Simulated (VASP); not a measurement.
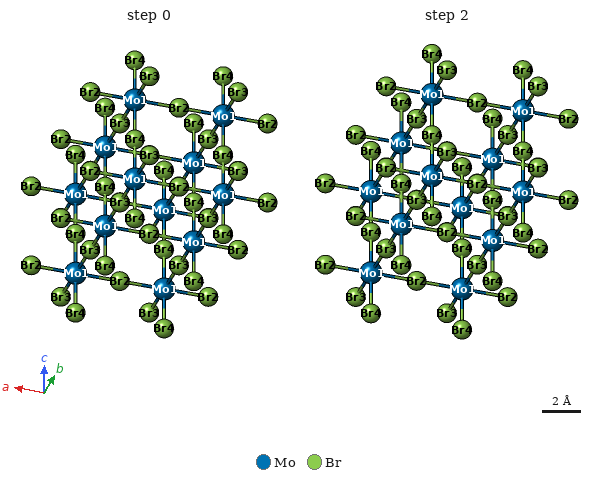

The structure of a crystal of MoBr$_{3}$ (a generated structure, set up in Pm-3m) before (left) and after (right) a relaxation, at one scale.

Style: ball-and-stick. Shown: the cell of the calculation, repeated 1 × 2 × 1 with one cell outlined, from a free direction.

The run lets cell and atoms move.

Level of theory: VASP, Kohn-Sham DFT of a periodic cell, PBE, VASP PAW PBE potentials, recommended.

Input
```
PREC     = Normal         # precision mode
ENCUT    = 520            # plane-wave cutoff, eV
EDIFF    = 1E-4           # SCF threshold, eV
ISMEAR   = 0              # smearing method
SIGMA    = 0.15           # smearing width, eV
LREAL    = False          # projectors in reciprocal space
LASPH    = True           # aspherical terms in the spheres
NELM     = 60             # most SCF steps
ALGO     = Fast           # electronic algorithm
ISIF     = 3              # what is computed and relaxed
LWAVE    = False          # write WAVECAR
LCHARG   = False          # write CHGCAR
GGA      = PE             # functional
IBRION   = 2              # ionic algorithm
NSW      = 24             # ionic steps
EDIFFG   = -0.08          # ionic threshold
```

Command:
```bash
cat potpaw_PBE.64/Mo_sv/POTCAR potpaw_PBE.64/Br/POTCAR > POTCAR
mpirun -np 1 vasp_std > vasp.out
```

What changed between the two?

Over 2 geometry steps the energy falls by 38.3 meV per atom. All forces vanish by symmetry, so only the cell relaxes. The pressure goes from 4.81 to 0.01 GPa. No atom moves by more than 0.005 Å relative to the cell. The volume changes by +8.8 %, with a = b = c 5.016 → 5.160 Å (+2.9 %). Near-neighbour distances that change, for instance: Mo1–Br2 2.508 → 2.580 Å. The space group stays Pm-3m (No. 221).

Run time: the PBE cell relaxation behind this (4 atoms in its input) took 23 s on one MPI rank of Intel Xeon Platinum 8559C (Emerald Rapids). The host was shared with other jobs.

Checking the settings:

The output of the VASP run above holds a warning:

```
Your highest band is occupied at some k-points! Unless you are
performing a calculation for an insulator or semiconductor, without
unoccupied bands, you have included TOO FEW BANDS!! Please increase
the parameter NBANDS in file INCAR to ensure that the highest band
is unoccupied at all k-points. It is always recommended to include
a few unoccupied bands to accelerate the convergence of
molecular-dynamics runs (even for insulators or semiconductors),
since the presence of unoccupied bands improves wavefunction
prediction and helps to suppress 'band-crossings'.
```

With 21 bands the highest one wasn't always empty. A run without an empty band can't tell whether further states should be occupied, and if they should, its results are off.

The run was repeated with this line in the INCAR, all else as before:

```
NBANDS = 30
```

The warning no longer appears.

|  | first run | second run |
| --- | --- | --- |
| relaxed length of the first cell vector (Å) | 5.160 | 5.161 |

Here the values hardly move, which could only be known by checking.

Both runs used VASP 6.6.1, the later one in a build with local bug fixes. The second took 20 s on one core of an Intel Xeon Platinum 8259CL, on a shared host.
